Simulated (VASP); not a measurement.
## Run report: MoN$_{2}$, geometry relaxation (part 1 of 3)

The run: geometry relaxation of MoN$_{2}$ (R3m, 3 atoms in the cell). Method and program: Kohn-Sham DFT of a periodic cell, LDA, VASP PAW LDA potentials, recommended, no spin polarisation (VASP 6.6.1).

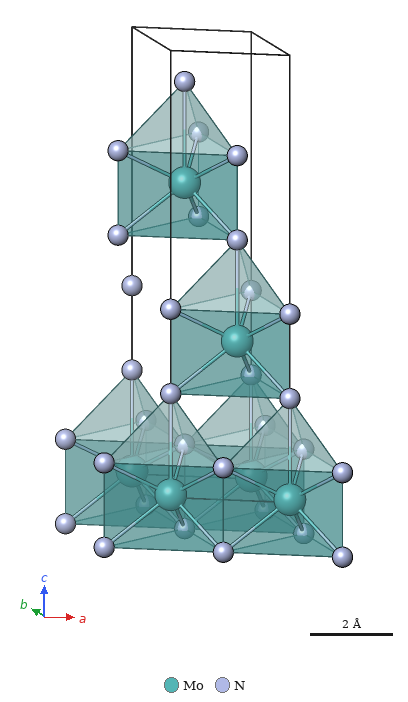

*The structure as given in the input (polyhedral view of the cell 3 times as large as that of the calculation, set on its symmetry axes, seen slightly off an axis; polyhedra are completed across the faces of the cell).*

Summary

```csv
quantity,value
outcome,converged
space group (tolerance 0.01 Å),R3m (160)
electrons treated,24
free energy,−29.3013 eV
Fermi energy,10.193 eV
gap on the k-point mesh,none (metallic)
pressure,−2.60 GPa
final volume,28.73 Å³
largest force (length of the vector) at the end,0.001 eV/Å
final cell,"a = 4.068 Å, b = 4.068 Å, c = 4.068 Å, α = 43.31°, β = 43.31°, γ = 43.31°"
hardware,"1 thread of Intel Xeon @ 2.50GHz (Skylake/Cascade Lake), 64 GiB of memory available, shared host"
wall time,73 s
peak memory,0.14 GiB
```

INCAR
```
PREC = Accurate
ENCUT = 350
EDIFF = 1E-7
ISMEAR = 0
SIGMA = 0.02
LREAL = F
LASPH = T
NELM = 100
ALGO = Normal
ISIF = 4
LWAVE = F
LCHARG = F
GGA = CA
IBRION = 2
NSW = 80
EDIFFG = -0.002
```

KPOINTS
```
Automatic mesh
0
Gamma
  6 6 6
```

POSCAR
```
MoN2                                    
1.0
    1.4904824589      0.8605304456      3.7337721804
   -1.4904824589      0.8605304456      3.7337721804
   -0.0000000000     -1.7210608984      3.7337721799
  Mo              N             
     1     2
Direct
     0.0064945759889809    0.0064945759889809    0.0064945759894567
     0.2323046588870532    0.2323046588870532    0.2323046588873861
     0.4212007651239696    0.4212007651239696    0.4212007651231608
```

Launch command:
```bash
cat potpaw_LDA.64/Mo_sv/POTCAR potpaw_LDA.64/N/POTCAR > POTCAR
mpirun -np 1 vasp_std > vasp.out
```

OSZICAR
```
N       E                     dE             d eps       ncg     rms          rms(c)
DAV:   1     0.129496785395E+03    0.12950E+03   -0.11217E+04  1024   0.113E+03
DAV:   2    -0.313547554337E+02   -0.16085E+03   -0.15933E+03  1296   0.342E+02
DAV:   3    -0.354213367893E+02   -0.40666E+01   -0.40394E+01  1144   0.557E+01
DAV:   4    -0.354523846793E+02   -0.31048E-01   -0.31040E-01  1408   0.429E+00
DAV:   5    -0.354525074933E+02   -0.12281E-03   -0.12281E-03  1136   0.266E-01    0.455E+01
DAV:   6    -0.337939687768E+02    0.16585E+01   -0.14027E+02  1120   0.623E+01    0.163E+01
DAV:   7    -0.295290325156E+02    0.42649E+01   -0.47184E+01  1192   0.423E+01    0.125E+01
DAV:   8    -0.293208926392E+02    0.20814E+00   -0.20175E+00  1088   0.104E+01    0.322E+00
DAV:   9    -0.292969735237E+02    0.23919E-01   -0.20950E-01  1280   0.306E+00    0.567E-01
DAV:  10    -0.292952179332E+02    0.17556E-02   -0.14252E-02  1320   0.866E-01    0.297E-01
DAV:  11    -0.292949072343E+02    0.31070E-03   -0.20800E-03  1152   0.347E-01    0.745E-02
DAV:  12    -0.292948750069E+02    0.32227E-04   -0.19401E-04  1104   0.910E-02    0.376E-02
DAV:  13    -0.292948743114E+02    0.69546E-06   -0.41506E-05  1184   0.394E-02    0.116E-02
DAV:  14    -0.292948731886E+02    0.11228E-05   -0.46738E-06  1208   0.131E-02    0.356E-03
DAV:  15    -0.292948731134E+02    0.75199E-07   -0.56539E-07  1216   0.503E-03
   1 F= -.29294873E+02 E0= -.29294490E+02  d E =-.292949E+02
       N       E                     dE             d eps       ncg     rms          rms(c)
DAV:   1    -0.293393731453E+02   -0.44500E-01   -0.15669E+00  1024   0.128E+01    0.113E+00
DAV:   2    -0.293121917466E+02    0.27181E-01   -0.27321E-01  1088   0.335E+00    0.108E+00
DAV:   3    -0.293025149380E+02    0.96768E-02   -0.79060E-02  1136   0.172E+00    0.331E-01
DAV:   4    -0.292997942313E+02    0.27207E-02   -0.13436E-02  1320   0.834E-01    0.104E-01
DAV:   5    -0.292996740822E+02    0.12015E-03   -0.69219E-04  1224   0.205E-01    0.543E-02
DAV:   6    -0.292996574060E+02    0.16676E-04   -0.17019E-04  1232   0.105E-01    0.262E-02
DAV:   7    -0.292996470928E+02    0.10313E-04   -0.53063E-05  1232   0.544E-02    0.998E-03
DAV:   8    -0.292996470649E+02    0.27901E-07   -0.24925E-06  1096   0.136E-02    0.205E-03
DAV:   9    -0.292996470495E+02    0.15330E-07   -0.28244E-07   744   0.355E-03
   2 F= -.29299647E+02 E0= -.29299107E+02  d E =-.477394E-02
       N       E                     dE             d eps       ncg     rms          rms(c)
DAV:   1    -0.292996812534E+02   -0.34189E-04   -0.12021E-03  1024   0.355E-01    0.342E-02
DAV:   2    -0.292996614681E+02    0.19785E-04   -0.25173E-04  1104   0.100E-01    0.326E-02
DAV:   3    -0.292996519578E+02    0.95103E-05   -0.85090E-05  1120   0.541E-02    0.874E-03
DAV:   4    -0.292996502221E+02    0.17358E-05   -0.69267E-06  1200   0.196E-02    0.270E-03
DAV:   5    -0.292996501472E+02    0.74856E-07   -0.51634E-07  1096   0.513E-03
   3 F= -.29299650E+02 E0= -.29299112E+02  d E =-.477703E-02
       N       E                     dE             d eps       ncg     rms          rms(c)
DAV:   1    -0.293031816646E+02   -0.35314E-02   -0.80147E-01  1024   0.108E+01    0.364E-01
DAV:   2    -0.293025803349E+02    0.60133E-03   -0.42335E-02  1248   0.168E+00    0.354E-01
DAV:   3    -0.293014533954E+02    0.11269E-02   -0.99254E-03  1288   0.599E-01    0.101E-01
DAV:   4    -0.293012263742E+02    0.22702E-03   -0.75595E-04  1168   0.210E-01    0.324E-02
DAV:   5    -0.293012182132E+02    0.81610E-05   -0.63318E-05  1344   0.570E-02    0.139E-02
DAV:   6    -0.293012168346E+02    0.13786E-05   -0.90093E-06  1312   0.194E-02    0.650E-03
DAV:   7    -0.293012167826E+02    0.52027E-07   -0.11522E-06  1056   0.777E-03    0.225E-03
DAV:   8    -0.293012167717E+02    0.10926E-07   -0.10518E-07   512   0.281E-03
   4 F= -.29301217E+02 E0= -.29300839E+02  d E =-.156662E-02
       N       E                     dE             d eps       ncg     rms          rms(c)
DAV:   1    -0.293012860239E+02   -0.69241E-04   -0.15529E-02  1024   0.150E+00    0.507E-02
DAV:   2    -0.293012679509E+02    0.18073E-04   -0.81603E-04  1232   0.234E-01    0.483E-02
DAV:   3    -0.293012470082E+02    0.20943E-04   -0.18094E-04  1304   0.820E-02    0.149E-02
DAV:   4    -0.293012417018E+02    0.53063E-05   -0.19804E-05  1216   0.336E-02    0.480E-03
DAV:   5    -0.293012416082E+02    0.93651E-07   -0.13070E-06  1280   0.863E-03    0.231E-03
DAV:   6    -0.293012415664E+02    0.41815E-07   -0.18753E-07   536   0.295E-03
   5 F= -.29301242E+02 E0= -.29300881E+02  d E =-.159142E-02
       N       E                     dE             d eps       ncg     rms          rms(c)
DAV:   1    -0.293018064988E+02   -0.56489E-03   -0.30413E-02  1024   0.193E+00    0.149E-01
DAV:   2    -0.293014666765E+02    0.33982E-03   -0.43237E-03  1072   0.437E-01    0.112E-01
DAV:   3    -0.293013107617E+02    0.15591E-03   -0.13867E-03  1200   0.224E-01    0.524E-02
DAV:   4    -0.293012709326E+02    0.39829E-04   -0.16936E-04  1224   0.953E-02    0.187E-02
DAV:   5    -0.293012698241E+02    0.11085E-05   -0.12444E-05  1344   0.256E-02    0.119E-02
DAV:   6    -0.293012695141E+02    0.31006E-06   -0.19871E-06  1208   0.108E-02    0.242E-03
DAV:   7    -0.293012694465E+02    0.67570E-07   -0.51438E-07  1080   0.538E-03
   6 F= -.29301269E+02 E0= -.29300896E+02  d E =-.278802E-04
       N       E                     dE             d eps       ncg     rms          rms(c)
DAV:   1    -0.293013604029E+02   -0.90889E-04   -0.42633E-03  1024   0.722E-01    0.574E-02
DAV:   2    -0.293013145372E+02    0.45866E-04   -0.65494E-04  1064   0.168E-01    0.445E-02
DAV:   3    -0.293012897057E+02    0.24831E-04   -0.22203E-04  1200   0.888E-02    0.197E-02
DAV:   4    -0.293012846380E+02    0.50677E-05   -0.18991E-05  1184   0.327E-02    0.743E-03
DAV:   5    -0.293012844570E+02    0.18100E-06   -0.18617E-06  1400   0.946E-03    0.406E-03
DAV:   6    -0.293012844026E+02    0.54384E-07   -0.27834E-07   664   0.384E-03
   7 F= -.29301284E+02 E0= -.29300923E+02  d E =-.428362E-04
       N       E                     dE             d eps       ncg     rms          rms(c)
DAV:   1    -0.293012879673E+02   -0.35103E-05   -0.39332E-03  1024   0.756E-01    0.159E-02
DAV:   2    -0.293012923464E+02   -0.43791E-05   -0.12036E-04  1376   0.102E-01    0.146E-02
DAV:   3    -0.293012908151E+02    0.15312E-05   -0.14512E-05  1248   0.239E-02    0.443E-03
DAV:   4    -0.293012904061E+02    0.40899E-06   -0.15271E-06  1136   0.987E-03    0.147E-03
DAV:   5    -0.293012903947E+02    0.11454E-07   -0.74114E-08   536   0.236E-03
   8 F= -.29301290E+02 E0= -.29300930E+02  d E =-.599209E-05
       N       E                     dE             d eps       ncg     rms          rms(c)
DAV:   1    -0.293012905707E+02   -0.16459E-06   -0.10361E-04  1024   0.123E-01    0.263E-03
DAV:   2    -0.293012906845E+02   -0.11378E-06   -0.31563E-06  1392   0.165E-02    0.236E-03
DAV:   3    -0.293012906426E+02    0.41880E-07   -0.36090E-07   712   0.387E-03
   9 F= -.29301291E+02 E0= -.29300930E+02  d E =-.624004E-05
       N       E                     dE             d eps       ncg     rms          rms(c)
DAV:   1    -0.293012906277E+02    0.56802E-07   -0.25502E-06  1024   0.196E-02    0.536E-04
DAV:   2    -0.293012906293E+02   -0.15871E-08   -0.88560E-08   536   0.276E-03
  10 F= -.29301291E+02 E0= -.29300930E+02  d E =-.622671E-05
       N       E                     dE             d eps       ncg     rms          rms(c)
DAV:   1    -0.293012927710E+02   -0.21432E-05   -0.22178E-04  1024   0.145E-01    0.110E-02
DAV:   2    -0.293012918052E+02    0.96577E-06   -0.16006E-05  1320   0.276E-02    0.112E-02
DAV:   3    -0.293012912962E+02    0.50899E-06   -0.47893E-06  1168   0.131E-02    0.371E-03
DAV:   4    -0.293012911961E+02    0.10011E-06   -0.51049E-07  1056   0.516E-03    0.121E-03
DAV:   5    -0.293012911936E+02    0.24538E-08   -0.21769E-08   512   0.128E-03
  11 F= -.29301291E+02 E0= -.29300929E+02  d E =-.564323E-06
```

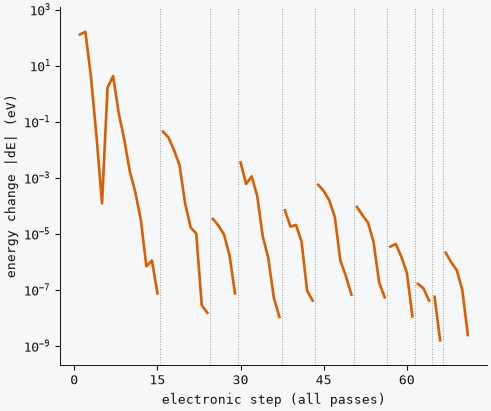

*Convergence of the self-consistent field: energy change |dE| against the electronic step. Each stretch between dotted lines is the SCF of one geometry step of a relaxation.*

The 11 ionic steps take 2 to 15 electronic steps each. The density is held fixed in the first few steps, and dE rises again when its update begins.

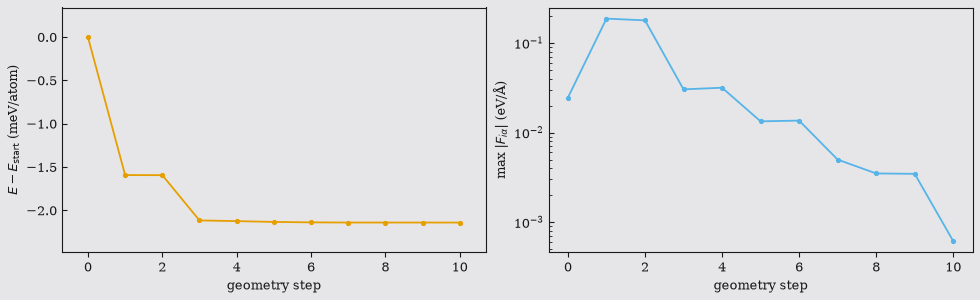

*Progress of the relaxation, step by step (steps are counted from 0).*

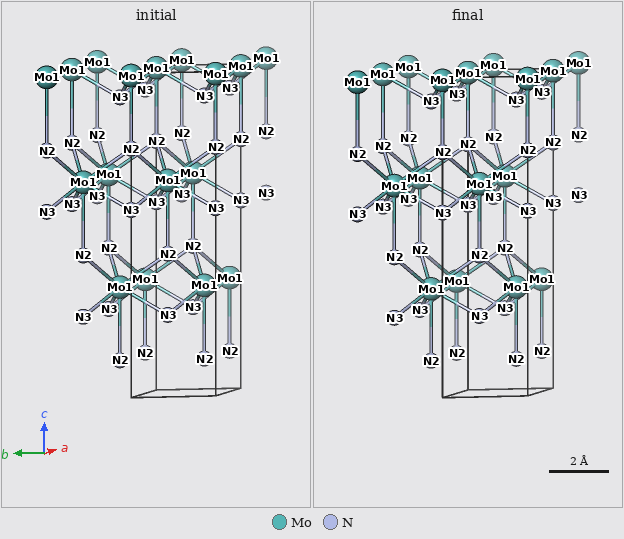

*Before (left) and after (right) the relaxation, at one scale (ball-and-stick view of the cell 3 times as large as that of the calculation, set on its symmetry axes, repeated 2 × 2 × 1, seen at an oblique angle).*

The largest move relative to the cell is that of Mo1, 0.008 Å. By element the largest moves are Mo 0.008 Å, N 0.006 Å. The drawn cell changes at constant volume: a = b 2.981 → 3.003 Å (+0.7 %), c 11.201 → 11.041 Å (−1.4 %). Among the contacts that change: Mo1–N2 2.529 → 2.479 Å. The space group stays R3m (No. 160). The energy falls by 2.1 meV per atom in 10 geometry steps. The largest force component goes from 0.025 to 0.00061 eV/Å. (Atoms are counted from 1 in the order of the input.)

Parts of OUTCAR
```
PREC = Accurate
   ENCUT = 350
   EDIFF = 1E-7
   ISMEAR = 0
   LREAL = F
   LASPH = T
   NELM = 100
   ISIF = 4
   GGA = CA
   IBRION = 2
   NSW = 80
   EDIFFG = -0.002

 ion  position               nearest neighbor table
   1  0.006  0.006  0.006-   3 1.95   3 1.95   3 1.95   2 2.10   2 2.10   2 2.10   2 2.53
   2  0.232  0.232  0.232-   1 2.10   1 2.10   1 2.10   1 2.53
   3  0.421  0.421  0.421-   1 1.95   1 1.95   1 1.95

  LATTYP: Found a trigonal (rhomboedric) cell.
 ALAT       =     4.1113386267
 COS(alpha) =     0.7371443984

  Lattice vectors:

 A1 = (   1.4904824589,   0.8605304456,   3.7337721804)
 A2 = (  -1.4904824589,   0.8605304456,   3.7337721804)
 A3 = (   0.0000000000,  -1.7210608984,   3.7337721799)

Analysis of symmetry for initial positions (statically):
=====================================================================
 Subroutine PRICEL returns:
 Original cell was already a primitive cell.

 Routine SETGRP: Setting up the symmetry group for a
 trigonal (rhombohedral) supercell.

 Subroutine GETGRP returns: Found  6 space group operations
 (whereof  6 operations were pure point group operations)
 out of a pool of 12 trial point group operations.

The static configuration has the point symmetry C_3v.

Analysis of symmetry for dynamics (positions and initial velocities):
=====================================================================
 Subroutine PRICEL returns:
 Original cell was already a primitive cell.

 Routine SETGRP: Setting up the symmetry group for a
 trigonal (rhombohedral) supercell.

 Subroutine GETGRP returns: Found  6 space group operations
 (whereof  6 operations were pure point group operations)
 out of a pool of 12 trial point group operations.

The dynamic configuration has the point symmetry C_3v.

 Subroutine INISYM returns: Found  6 space group operations
 (whereof  6 operations are pure point group operations),
 and found     1 'primitive' translations

----------------------------------------------------------------------------------------

                                     Primitive cell

  volume of cell :      28.7337

  direct lattice vectors                    reciprocal lattice vectors
     1.490482459  0.860530446  3.733772180     0.335461848  0.193678988  0.089275220
    -1.490482459  0.860530446  3.733772180    -0.335461848  0.193678988  0.089275220
     0.000000000 -1.721060898  3.733772180     0.000000000 -0.387357977  0.089275220

  length of vectors
     4.111338627  4.111338627  4.111338627     0.397512600  0.397512600  0.397512600

  position of ions in fractional coordinates (direct lattice)
     0.006494576  0.006494576  0.006494576
     0.232304659  0.232304659  0.232304659
     0.421200765  0.421200765  0.421200765
```

(Continued in part 2 of 3.)

A second look at the settings:

A setting needs another look in the VASP run above. ENCUT = 350 eV lies below the default cutoff (ENMAX) of the N potential. An incomplete basis shows most in the stress, where it acts as a false pressure (Pulay stress), and so also in a relaxed cell. The usual choice for stresses is about 1.3 times the largest ENMAX.

The run was repeated with this line in the INCAR, and nothing else changed:

```
ENCUT = 520
```

|  | first run | second run |
| --- | --- | --- |
| volume per atom, which ISIF = 4 holds fixed (Å³) | 9.58 | 9.58 |
| relaxed length of the first cell vector (Å) | 4.068 | 4.043 |

With the change the first cell vector shrinks by 0.025 Å (0.6 %). As far as this setting goes, the second run's values are the better ones. The other settings and the input cell are as before, and weren't tested.

Both runs used VASP 6.6.1, the later one in a build with local bug fixes that don't change this comparison. The second took 73 s on one core of an Intel Xeon 6975P-C, on a shared host.
